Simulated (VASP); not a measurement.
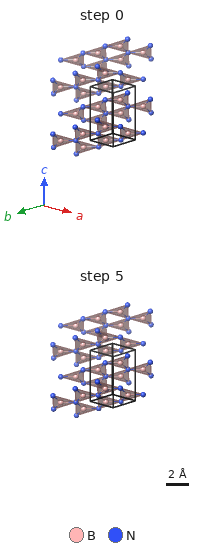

The structure of crystalline BN (set up in P6_3/mmc) before (top) and after (bottom) a relaxation, at one scale.

A polyhedral model of the cell of the calculation, repeated 2 × 3 × 2 with one cell outlined, seen from a free direction.

The run lets cell and atoms move.

Theory: VASP, Kohn-Sham DFT of a periodic cell, LDA, VASP PAW LDA potentials, recommended.

Input file:
```
SYSTEM = BN
PREC = Accurate
ENCUT = 350
EDIFF = 1E-7
ISMEAR = 0
SIGMA = 0.02
LREAL = .FALSE.
LASPH = .TRUE.
NELM = 80
ALGO = Normal
ISIF = 3
LWAVE = .FALSE.
LCHARG = .FALSE.
GGA = CA
IBRION = 2
NSW = 80
EDIFFG = -0.002
KPAR = 4
```

Launched with:
```bash
cat potpaw_LDA.64/B/POTCAR potpaw_LDA.64/N/POTCAR > POTCAR
mpirun -np 4 vasp_std > vasp.out
```

> What changed between the two?

Over 5 geometry steps the energy falls by 49.0 meV per cell of the calculation. All forces vanish by symmetry, so only the cell relaxes. Pressure: −5.64 GPa at the start and 0.00 GPa at the end. No atom moves by more than 0.005 Å relative to the cell. The volume changes by −5.3 %, with a = b 2.475 → 2.472 Å (−0.1 %), c 5.932 → 5.632 Å (−5.1 %). The space group stays P6_3/mmc (No. 194).

Limits of the set-up: layers or molecules are held without a dispersion correction, so any spacing between them is unreliable.

Run time: the LDA cell relaxation behind this (4 atoms in its input) took 7.9 s on 4 MPI ranks of Intel Xeon Platinum 8375C (Ice Lake). The host was shared with other jobs, which can slow a run.

Checking the settings:

There is a fault in the input of the VASP run above. ENCUT = 350 eV lies below the default cutoff (ENMAX) of the N potential. An incomplete basis shows most in the stress, where it acts as a false pressure (Pulay stress), and so also in a relaxed cell. The usual choice for stresses is about 1.3 times the largest ENMAX.

The run was repeated with this line in the INCAR, and nothing else changed:

```
ENCUT = 520
```

|  | first run | second run |
| --- | --- | --- |
| relaxed volume per atom (Å³) | 7.45 | 8.52 |
| relaxed length of the first cell vector (Å) | 2.472 | 2.491 |
| relaxed length of the third cell vector (Å) | 5.632 | 6.348 |
| gap on the k mesh (eV) | 4.02 | 4.19 |

With the change the relaxed volume per atom grows by 1.07 Å³ (14 %) and the gap rises by 0.17 eV. As far as this setting goes, the second run's values are the better ones. But the second run ends far from its input cell, whose plane waves it kept, so it should be relaxed again from there. The other settings and the input cell are as before, and weren't tested.

Both runs used VASP 6.6.1, the later one in a build with local bug fixes that don't change this comparison. The second took 28 s on one core of an Intel Xeon 6975P-C, on a shared host.
